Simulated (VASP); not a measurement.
**Geometry relaxation, with input and output: La2O3 (part 2 of 4)**

The same run, continued: La2O3 (P-3m1, 5 atoms in the cell); Kohn-Sham DFT of a periodic cell, PBE, VASP PAW PBE potentials, recommended, no spin polarisation (VASP 6.6.1); cutoff 230 eV, 8×8×6 k-mesh, Gaussian smearing of 0.02 eV. The structure was built on a prototype by a generator; it need not be a known phase.

Geometry of the input (Å; fractional positions):
```
3.9200  0.0000  0.0000
-1.9600  3.3948  0.0000
0.0000  0.0000  6.1000
La 0.3333  0.6667  0.2450
La 0.6667  0.3333  0.7550
O  0.0000  0.0000  0.0000
O  0.3333  0.6667  0.6450
O  0.6667  0.3333  0.3550
```

OSZICAR, continued:
```
DAV:   4    -0.475407361045E+02    0.11424E-03   -0.34386E-03  4656   0.539E-01    0.453E-02
DAV:   5    -0.475407727454E+02   -0.36641E-04   -0.33582E-04  4368   0.157E-01    0.289E-02
DAV:   6    -0.475407894460E+02   -0.16701E-04   -0.70394E-05  4728   0.595E-02    0.199E-02
DAV:   7    -0.475407926385E+02   -0.31925E-05   -0.37910E-05  4624   0.539E-02    0.579E-03
DAV:   8    -0.475407925891E+02    0.49468E-07   -0.70570E-06  4352   0.187E-02    0.251E-03
DAV:   9    -0.475407926876E+02   -0.98500E-07   -0.70803E-07  3520   0.780E-03
  10 F= -.47540793E+02 E0= -.47540793E+02  d E =-.605137E-02
       N       E                     dE             d eps       ncg     rms          rms(c)
DAV:   1    -0.475389320710E+02    0.18605E-02   -0.33843E+00  3096   0.179E+01    0.480E-01
DAV:   2    -0.475513480322E+02   -0.12416E-01   -0.15343E-01  3888   0.394E+00    0.265E-01
DAV:   3    -0.475504307685E+02    0.91726E-03   -0.58114E-03  4288   0.758E-01    0.112E-01
DAV:   4    -0.475503175122E+02    0.11326E-03   -0.11778E-03  4760   0.382E-01    0.315E-02
DAV:   5    -0.475503158163E+02    0.16959E-05   -0.90147E-05  3456   0.723E-02    0.178E-02
DAV:   6    -0.475503175056E+02   -0.16893E-05   -0.28868E-05  4104   0.492E-02    0.613E-03
DAV:   7    -0.475503174114E+02    0.94264E-07   -0.71232E-06  4536   0.239E-02    0.263E-03
DAV:   8    -0.475503173745E+02    0.36914E-07   -0.99862E-07  3736   0.883E-03
  11 F= -.47550317E+02 E0= -.47550317E+02  d E =-.952469E-02
       N       E                     dE             d eps       ncg     rms          rms(c)
DAV:   1    -0.475474759681E+02    0.28414E-02   -0.13396E+00  3104   0.113E+01    0.303E-01
DAV:   2    -0.475523577352E+02   -0.48818E-02   -0.60557E-02  3896   0.249E+00    0.166E-01
DAV:   3    -0.475519871070E+02    0.37063E-03   -0.22729E-03  4272   0.478E-01    0.700E-02
DAV:   4    -0.475519462457E+02    0.40861E-04   -0.47348E-04  4760   0.238E-01    0.200E-02
DAV:   5    -0.475519449451E+02    0.13006E-05   -0.36953E-05  3576   0.475E-02    0.111E-02
DAV:   6    -0.475519455737E+02   -0.62859E-06   -0.10796E-05  4056   0.303E-02    0.410E-03
DAV:   7    -0.475519455422E+02    0.31447E-07   -0.28040E-06  4416   0.148E-02    0.168E-03
DAV:   8    -0.475519455280E+02    0.14188E-07   -0.25659E-07  2312   0.527E-03
  12 F= -.47551946E+02 E0= -.47551946E+02  d E =-.111528E-01
       N       E                     dE             d eps       ncg     rms          rms(c)
DAV:   1    -0.475517441333E+02    0.20141E-03   -0.26661E-01  3624   0.529E+00    0.184E-01
DAV:   2    -0.475523602851E+02   -0.61615E-03   -0.12597E-02  3400   0.103E+00    0.102E-01
DAV:   3    -0.475521640464E+02    0.19624E-03   -0.14541E-03  4224   0.425E-01    0.420E-02
DAV:   4    -0.475521536526E+02    0.10394E-04   -0.31274E-04  4232   0.154E-01    0.228E-02
DAV:   5    -0.475521509800E+02    0.26726E-05   -0.12470E-04  3984   0.863E-02    0.930E-03
DAV:   6    -0.475521511527E+02   -0.17265E-06   -0.20033E-05  4080   0.424E-02    0.450E-03
DAV:   7    -0.475521515743E+02   -0.42160E-06   -0.36065E-06  4200   0.159E-02    0.322E-03
DAV:   8    -0.475521515093E+02    0.64922E-07   -0.12732E-06  3464   0.967E-03    0.783E-04
DAV:   9    -0.475521515154E+02   -0.60350E-08   -0.17100E-07  2096   0.496E-03
  13 F= -.47552152E+02 E0= -.47552152E+02  d E =-.205987E-03
       N       E                     dE             d eps       ncg     rms          rms(c)
DAV:   1    -0.475522587535E+02   -0.10724E-03   -0.43466E-02  3664   0.213E+00    0.740E-02
DAV:   2    -0.475523557152E+02   -0.96962E-04   -0.20113E-03  3408   0.414E-01    0.411E-02
DAV:   3    -0.475523242013E+02    0.31514E-04   -0.23855E-04  4256   0.171E-01    0.167E-02
DAV:   4    -0.475523220248E+02    0.21765E-05   -0.49917E-05  4232   0.610E-02    0.916E-03
DAV:   5    -0.475523210712E+02    0.95366E-06   -0.19842E-05  3960   0.344E-02    0.370E-03
DAV:   6    -0.475523210225E+02    0.48609E-07   -0.31858E-06  4128   0.167E-02    0.179E-03
DAV:   7    -0.475523209698E+02    0.52702E-07   -0.46463E-07  3072   0.633E-03
  14 F= -.47552321E+02 E0= -.47552321E+02  d E =-.375442E-03
       N       E                     dE             d eps       ncg     rms          rms(c)
DAV:   1    -0.475523207732E+02    0.24934E-06   -0.37420E-05  3712   0.635E-02    0.230E-03
DAV:   2    -0.475523208073E+02   -0.34141E-07   -0.15722E-06  3432   0.118E-02    0.117E-03
DAV:   3    -0.475523207738E+02    0.33569E-07   -0.12069E-07  1712   0.480E-03
  15 F= -.47552321E+02 E0= -.47552321E+02  d E =-.375246E-03
       N       E                     dE             d eps       ncg     rms          rms(c)
DAV:   1    -0.475523424869E+02   -0.21680E-04   -0.18605E-03  3256   0.401E-01    0.467E-02
DAV:   2    -0.475523162167E+02    0.26270E-04   -0.20745E-04  4176   0.141E-01    0.192E-02
DAV:   3    -0.475523079109E+02    0.83058E-05   -0.25103E-05  3760   0.585E-02    0.474E-03
DAV:   4    -0.475523074284E+02    0.48250E-06   -0.64703E-06  4600   0.252E-02    0.157E-03
DAV:   5    -0.475523072644E+02    0.16401E-06   -0.65170E-07  3936   0.649E-03    0.110E-03
DAV:   6    -0.475523070383E+02    0.22615E-06   -0.52388E-08  1960   0.318E-03    0.737E-04
DAV:   7    -0.475523066537E+02    0.38458E-06   -0.42389E-08  2048   0.348E-03    0.167E-04
DAV:   8    -0.475523065582E+02    0.95514E-07   -0.27878E-08  1488   0.330E-03
  16 F= -.47552307E+02 E0= -.47552307E+02  d E =0.142156E-04
       N       E                     dE             d eps       ncg     rms          rms(c)
DAV:   1    -0.475523410314E+02   -0.34378E-04   -0.10021E-03  3272   0.294E-01    0.343E-02
DAV:   2    -0.475523273730E+02    0.13658E-04   -0.11181E-04  4224   0.103E-01    0.141E-02
DAV:   3    -0.475523220958E+02    0.52772E-05   -0.13378E-05  3696   0.429E-02    0.349E-03
DAV:   4    -0.475523220302E+02    0.65567E-07   -0.34669E-06  4640   0.183E-02    0.111E-03
DAV:   5    -0.475523222039E+02   -0.17370E-06   -0.29542E-07  3136   0.475E-03    0.711E-04
DAV:   6    -0.475523224394E+02   -0.23547E-06   -0.47167E-08  1696   0.340E-03    0.424E-04
DAV:   7    -0.475523227299E+02   -0.29055E-06   -0.32788E-08  1520   0.317E-03    0.895E-05
DAV:   8    -0.475523227818E+02   -0.51850E-07   -0.23757E-08  1328   0.298E-03
  17 F= -.47552323E+02 E0= -.47552323E+02  d E =-.200798E-05
```

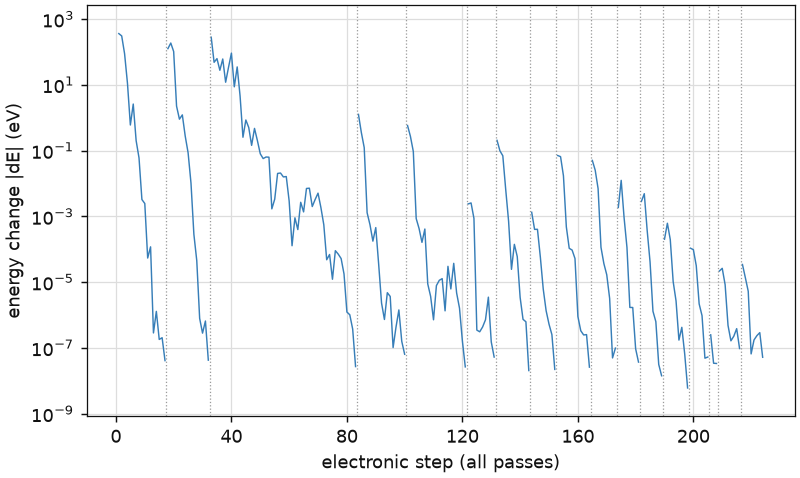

Figure 1. Convergence of the self-consistent field: energy change |dE| against the electronic step. Each stretch between dotted lines is the SCF of one geometry step of a relaxation. The 17 ionic steps take 3 to 51 electronic steps each. The density is held fixed in the first few steps, and dE rises again when its update begins.

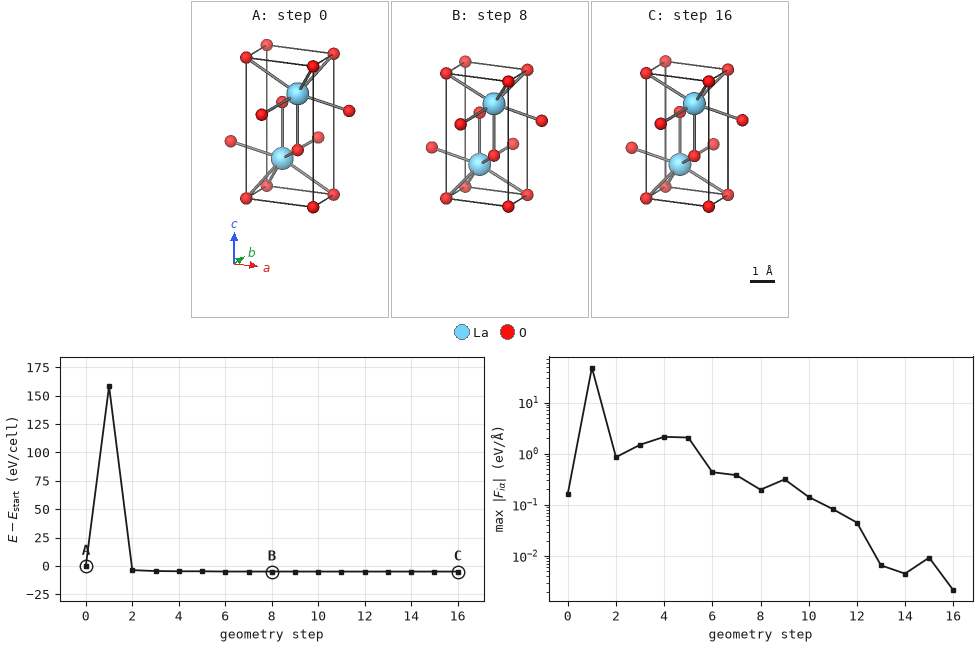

Figure 2. Frames of the relaxation (ball-and-stick view of the cell of the calculation, with bonded neighbours outside it, seen slightly off an axis) above the curves, on which the letters mark them (steps are counted from 0).

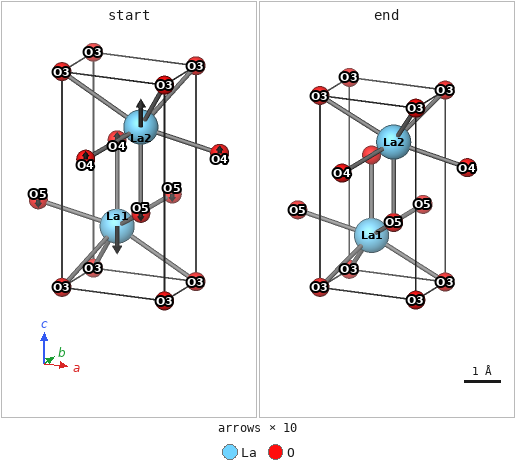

Figure 3. Before (left) and after (right) the relaxation, at one scale (ball-and-stick view of the cell of the calculation, with bonded neighbours outside it, seen slightly off an axis). The black arrows give the displacements (without the part carried along by the change of the cell), magnified 10 times. After 16 geometry steps the energy has fallen by 4.995 eV per cell of the calculation. Largest force component: 0.17 eV/Å at the start, 0.0022 eV/Å at the end. The largest moves relative to the cell, 0.081 Å, are those of La1 and La2. Largest moves by element: La 0.081 Å, O 0.023 Å. The volume changes by −22.3 %, with a = b 3.920 → 3.664 Å (−6.5 %), c 6.100 → 5.424 Å (−11.1 %). Among the contacts that change: La1–O3 2.712 → 2.456 Å, La1–O4 2.440 → 2.273 Å, La1–O5 2.361 → 2.215 Å. Among the angles that change: La1–O3–La1 92.6° → 96.5°, La1–O3–La2 87.4° → 83.5°. The space group stays P-3m1 (No. 164). (Atoms are counted from 1 in the order of the input.)

Parts of OUTCAR:
```
EDIFF = 1E-7
   EDIFFG = -0.005
   ENCUT = 230
   GGA = PE
   IBRION = 2
   ISIF = 3
   ISMEAR = 0
   LASPH = T
   LREAL = F
   NELM = 120
   NSW = 40
   PREC = Accurate

 ion  position               nearest neighbor table
   1  0.333  0.667  0.245-   5 2.36   5 2.36   5 2.36   4 2.44   3 2.71   3 2.71   3 2.71
   2  0.667  0.333  0.755-   4 2.36   4 2.36   4 2.36   5 2.44   3 2.71   3 2.71   3 2.71
   3  0.000  0.000  0.000-   1 2.71   2 2.71   1 2.71   2 2.71   2 2.71   1 2.71
   4  0.333  0.667  0.645-   2 2.36   2 2.36   2 2.36   1 2.44
   5  0.667  0.333  0.355-   1 2.36   1 2.36   1 2.36   2 2.44

  LATTYP: Found a hexagonal cell.
 ALAT       =     3.9200000000
 C/A-ratio  =     1.5561224490

  Lattice vectors:

 A1 = (   3.9200000000,   0.0000000000,   0.0000000000)
 A2 = (  -1.9600000000,   3.3948195800,   0.0000000000)
 A3 = (   0.0000000000,   0.0000000000,   6.1000000000)

Analysis of symmetry for initial positions (statically):
=====================================================================
 Subroutine PRICEL returns:
 Original cell was already a primitive cell.

 Routine SETGRP: Setting up the symmetry group for a
 hexagonal supercell.

 Subroutine GETGRP returns: Found 12 space group operations
 (whereof 12 operations were pure point group operations)
 out of a pool of 24 trial point group operations.

The static configuration has the point symmetry D_3d.

Analysis of symmetry for dynamics (positions and initial velocities):
=====================================================================
 Subroutine PRICEL returns:
 Original cell was already a primitive cell.

 Routine SETGRP: Setting up the symmetry group for a
 hexagonal supercell.

 Subroutine GETGRP returns: Found 12 space group operations
 (whereof 12 operations were pure point group operations)
 out of a pool of 24 trial point group operations.

The dynamic configuration has the point symmetry D_3d.

 Subroutine INISYM returns: Found 12 space group operations
 (whereof 12 operations are pure point group operations),
 and found     1 'primitive' translations

----------------------------------------------------------------------------------------

                                     Primitive cell

  volume of cell :      81.1769

  direct lattice vectors                    reciprocal lattice vectors
     3.920000000  0.000000000  0.000000000     0.255102041  0.147283232  0.000000000
    -1.960000000  3.394819580  0.000000000     0.000000000  0.294566464  0.000000000
     0.000000000  0.000000000  6.100000000     0.000000000  0.000000000  0.163934426

  length of vectors
     3.920000000  3.919999998  6.100000000     0.294566464  0.294566464  0.163934426

  position of ions in fractional coordinates (direct lattice)
     0.333333330  0.666666670  0.245000000
     0.666666670  0.333333330  0.755000000
     0.000000000  0.000000000  0.000000000
     0.333333330  0.666666670  0.645000000
     0.666666670  0.333333330  0.355000000

  ion indices of the primitive-cell ions
   primitive index   ion index
                 1           1
                 2           2
                 3           3
                 4           4
                 5           5

----------------------------------------------------------------------------------------

 KPOINTS: k-points

Automatic generation of k-mesh.
 Grid dimensions read from file:
 generate k-points for:    8    8    6

 Generating k-lattice:

  Cartesian coordinates                     Fractional coordinates (reciprocal lattice)
     0.031887755  0.018410404  0.000000000     0.125000000 -0.000000000  0.000000000
     0.000000000  0.036820808  0.000000000     0.000000000  0.125000000  0.000000000
     0.000000000  0.000000000  0.027322404     0.000000000  0.000000000  0.166666667

  Length of vectors
     0.036820808  0.036820808  0.027322404

  Shift w.r.t. Gamma in fractional coordinates (k-lattice)
     0.000000000  0.000000000  0.000000000

 Subroutine IBZKPT returns following result:
 ===========================================

 Found     50 irreducible k-points:

 Following reciprocal coordinates:
            Coordinates               Weight
  0.000000  0.000000  0.000000      1.000000
  0.125000 -0.000000  0.000000      6.000000
  0.250000 -0.000000  0.000000      6.000000
  0.375000 -0.000000  0.000000      6.000000
  0.500000 -0.000000  0.000000      3.000000
  0.125000  0.125000  0.000000      6.000000
  0.250000  0.125000  0.000000     12.000000
  0.375000  0.125000  0.000000     12.000000
  0.250000  0.250000  0.000000      6.000000
  0.375000  0.250000  0.000000      6.000000
  0.000000  0.000000  0.166667      2.000000
  0.125000 -0.000000  0.166667      6.000000
  0.000000  0.125000  0.166667      6.000000
  0.250000 -0.000000  0.166667      6.000000
  0.000000  0.250000  0.166667      6.000000
  0.375000 -0.000000  0.166667      6.000000
  0.000000  0.375000  0.166667      6.000000
  0.500000 -0.000000  0.166667      6.000000
  0.125000  0.125000  0.166667     12.000000
  0.250000  0.125000  0.166667     12.000000
 -0.125000  0.375000  0.166667     12.000000
  0.375000  0.125000  0.166667     12.000000
 -0.125000  0.500000  0.166667     12.000000
  0.250000  0.250000  0.166667     12.000000
 [... further k-points ...]
   k-points           NKPTS =     50   k-points in BZ     NKDIM =     50   number of bands    NBANDS=     24
   number of dos      NEDOS =    301   number of ions     NIONS =      5
   total plane-waves  NPLWV =  12000
   dimension x,y,z NGX =    20 NGY =   20 NGZ =   30
   dimension x,y,z NGXF=    40 NGYF=   40 NGZF=   60
   ions per type =               2   3
   NGX,Y,Z   is equivalent  to a cutoff of   8.48,  8.48,  8.18 a.u.
   NGXF,Y,Z  is equivalent  to a cutoff of  16.96, 16.96, 16.35 a.u.
 SYSTEM =  unknown system
   PREC   = accura    normal or accurate (medium, high low for compatibility)
   ISTART =      0    job   : 0-new  1-cont  2-samecut
   ICHARG =      2    charge: 1-file 2-atom 10-const
   ISPIN  =      1    spin polarized calculation?
   LNONCOLLINEAR =      F non collinear calculations
   LSORBIT =      F    spin-orbit coupling
   LASPH  =      T    aspherical Exc in radial PAW
   ENCUT  =  230.0 eV  16.90 Ry    4.11 a.u.   4.85  4.85  7.54*2*pi/ulx,y,z
   NELM   =    120;   NELMIN=  2; NELMDL= -5     # of ELM steps
   EDIFF  = 0.1E-06   stopping-criterion for ELM
   LREAL  =      F    real-space projection
   EDIFFG = -.5E-02   stopping-criterion for IOM
   NSW    =     40    number of steps for IOM
   IBRION =      2    ionic relax: 0-MD 1-quasi-New 2-CG
   NFREE  =      1    steps in history (QN), initial steepest desc. (CG)
   ISIF   =      3    stress and relaxation
   ISYM   =      2    0-nonsym 1-usesym 2-fastsym
   POTIM  = 0.5000    time-step for ionic-motion
   TEBEG  =    0.0;   TEEND  =   0.0 temperature during run
   PSTRESS=    0.0 pullay stress
   NELECT =      40.0000    total number of electrons
   NUPDOWN=      -1.0000    fix difference up-down
   EMIN   =  10.00;   EMAX   =-10.00  energy-range for DOS
   EFERMI =   0.00;   METHOD = LEGACY
   ISMEAR =     0;   SIGMA  =   0.02  broadening in eV -4-tet -1-fermi 0-gaus
   EFERMI_NEDOS =   21; number of points for ismear=-14 and -15
   IALGO  =     38    algorithm
   IMIX   =      4    mixing-type and parameters
     AMIX     =   0.40;   BMIX     =  1.00
     AMIX_MAG =   1.60;   BMIX_MAG =  1.00
  volume/ion in A,a.u.               =      16.24       109.56
  Fermi-wavevector in a.u.,A,eV,Ry     =   1.293056  2.443521 22.748853  1.671994
  Thomas-Fermi vector in A             =   2.424725
   LORBIT       =      0    0 simple, 1 ext, 2 COOP (PROOUT), +10 PAW based schemes
   GGA     = PE    functional components
   LHFCALC =     F    Hartree Fock is set to
   AEXX    =    0.0000 exact exchange contribution
   IVDW    =     0    specifies the selected vdW correction
   LEPSILON=     F    determine dielectric tensor
   LRPA    =     F    only Hartree local field effects (RPA)
 conjugate gradient relaxation of ions
 non-spin polarized calculation
 Gauss-broadening in eV      SIGMA  =   0.02
  energy-cutoff  :      230.00
  volume of cell :       81.18
 maximum number of plane-waves:       659
 NGX is ok and might be reduce to    20
   NGX =  9   NGY =  9   NGZ = 15

--------------------------------------- Ionic step        1  -------------------------------------------

 number of electron      40.0000012 magnetization

 Free energy of the ion-electron system (eV)
  ---------------------------------------------------
  ext. energy  EPLUGINS =         0.00000000
  ---------------------------------------------------
  free energy    TOTEN  =       -42.55778606 eV

  energy without entropy =      -42.55778606  energy(sigma->0) =      -42.55778606

------------------------ aborting loop because EDIFF is reached ----------------------------------------
```

(Continued in part 3 of 4.)

Time and hardware: the PBE cell relaxation behind this (5 atoms in its input) needed 7.6 min on 2 MPI ranks of Intel Xeon Platinum 8375C (Ice Lake). Command: `mpirun -np 2 vasp_std > vasp.out`. The host was shared with other jobs, which can slow a run.

Refining the calculation:

There is a fault in the input of the VASP run above. ENCUT = 230 eV lies below the default cutoff (ENMAX) of the O potential. An incomplete basis shows most in the stress, where it acts as a false pressure (Pulay stress), and so also in a relaxed cell. The usual choice for stresses is about 1.3 times the largest ENMAX.

So the calculation was run again with this line in the INCAR, all else as before:

```
ENCUT = 520
```

|  | first run | second run |
| --- | --- | --- |
| relaxed volume per atom (Å³) | 12.61 | 16.60 |
| relaxed length of the first cell vector (Å) | 3.664 | 3.937 |
| relaxed length of the third cell vector (Å) | 5.424 | 6.181 |
| gap on the k mesh (eV) | 3.95 | 3.85 |

With the change the relaxed volume per atom grows by 3.99 Å³ (32 %) and the gap falls by 0.10 eV. As far as this setting goes, the second run's values are the better ones. The other settings and the input cell are as before, and weren't tested.

Both runs used VASP 6.6.1, the later one in a build with local bug fixes that don't change this comparison. The second took 6.2 min on one core of an Intel Xeon 6975P-C, on a shared host.
